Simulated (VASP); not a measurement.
## Geometry relaxation, with input and output: LuAl₃N₄ (part 5 of 5)

The same run, continued: LuAl₃N₄ (P1, 8 atoms in the cell); Kohn-Sham DFT of a periodic cell, PBE, VASP PAW PBE potentials, recommended, no spin polarisation (VASP 6.6.1); cutoff 520 eV, 6×6×2 k-mesh, Gaussian smearing of 0.05 eV. The structure was built on a prototype by a generator; it need not be a known phase.

Geometry of the input (Å; fractional positions):
```
3.1464  0.0117  -0.0241
-1.5630  2.7267  0.0367
-0.0792  0.0931  10.6426
Lu 0.9724  0.9738  0.9038
Al 0.3296  0.6675  0.6507
Al 0.3725  0.6709  0.1761
Al 0.6764  0.3610  0.4262
N  0.3747  0.6629  0.4733
N  0.3194  0.6401  0.9991
N  0.6919  0.3106  0.2366
N  0.6707  0.3403  0.7141
```

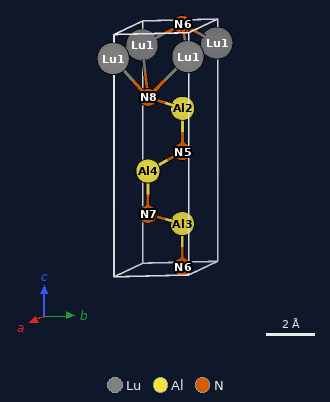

Fig. 1: The geometry at step 32, counting from 0 (ball-and-stick view of the cell of the calculation, seen slightly off an axis; atoms are numbered from 1 in the order of the input).

## Trajectory as extended XYZ, continued
```
8
Lattice="3.2059 0.0009 0.0004 -1.6022 2.7741 -0.0014 -0.0013 -0.0030 10.5055" Properties=species:S:1:pos:R:3:forces:R:3 step=29 energy=-59.71550
Lu   -1.5706    2.7449    9.4670    0.0108   0.0409   0.0367
Al    0.0376    1.8419    6.8639   -0.0001  -0.0157   0.0094
Al    0.0372    1.8333    1.8634    0.0067  -0.0081  -0.0168
Al    1.6454    0.9134    4.3674   -0.0210   0.0056   0.0066
N     0.0417    1.8386    4.9910   -0.0051  -0.0063  -0.0120
N     0.0332    1.8247   10.5003    0.0013  -0.0035  -0.0072
N     1.6406    0.9099    2.4909    0.0027  -0.0010   0.0042
N     1.6400    0.9179    7.5651    0.0047  -0.0118  -0.0208
8
Lattice="3.2054 0.0008 0.0002 -1.6021 2.7741 -0.0012 -0.0020 -0.0028 10.5108" Properties=species:S:1:pos:R:3:forces:R:3 step=32 energy=-59.71569
Lu   -1.5701    2.7484    9.4741    0.0011  -0.0003  -0.0006
Al    0.0374    1.8403    6.8674    0.0032  -0.0058  -0.0078
Al    0.0372    1.8329    1.8643    0.0055   0.0003   0.0053
Al    1.6429    0.9135    4.3695   -0.0122  -0.0002  -0.0024
N     0.0398    1.8383    4.9924   -0.0025  -0.0011   0.0128
N     0.0334    1.8261   10.5068    0.0020   0.0138  -0.0121
N     1.6403    0.9096    2.4920    0.0016   0.0012   0.0061
N     1.6400    0.9163    7.5673    0.0012  -0.0079  -0.0012
```

## Results in brief

```tsv
quantity	value
outcome	converged
space group (tolerance 0.01 Å)	P1 (1)
electrons treated	54
free energy	−59.7157 eV
Fermi energy	5.222 eV
gap on the k-point mesh	2.82 eV
pressure	−0.27 GPa
final volume	93.48 Å³
largest force (length of the vector) at the end	0.018 eV/Å
final cell	a = 3.205 Å, b = 3.203 Å, c = 10.511 Å, α = 90.03°, β = 90.01°, γ = 119.99°
wall time	28 min
peak memory	0.22 GiB
```

Hardware used: one MPI rank of Intel Xeon Platinum 8488C (Sapphire Rapids). The host was shared with other jobs.

Follow-up:

The output of the VASP run above holds a warning:

```
You have a (more or less) 'small supercell' and for smaller cells
it is recommended to use the reciprocal-space projection scheme!
The real-space optimization is not efficient for small cells and it
is also less accurate ...
Therefore, set LREAL=.FALSE. in the INCAR file.
```

LREAL = Auto evaluates the projectors on a real-space grid. That approximation is meant to save time in large cells, and LREAL = .FALSE. avoids its error.

So the calculation was run again with this line in the INCAR, all else as before:

```
LREAL = .FALSE.
```

The warning no longer appears.

|  | first run | second run |
| --- | --- | --- |
| energy per atom, σ → 0 (eV) | -7.4645 | -7.4647 |
| relaxed volume per atom (Å³) | 11.68 | 11.67 |
| relaxed length of the first cell vector (Å) | 3.205 | 3.204 |
| relaxed length of the second cell vector (Å) | 3.203 | 3.203 |
| relaxed length of the third cell vector (Å) | 10.511 | 10.504 |
| gap on the k mesh (eV) | 2.82 | 2.82 |

Here the values hardly move, which could only be known by checking.

Both runs used VASP 6.6.1, the later one in a build with local bug fixes. The second took 16 min on one core of an Intel Xeon 6975P-C, on a shared host.

Launch command:

```sh
cat potpaw_PBE.64/Lu/POTCAR potpaw_PBE.64/Al/POTCAR potpaw_PBE.64/N/POTCAR > POTCAR
mpirun -np 1 vasp_std > vasp.out
```
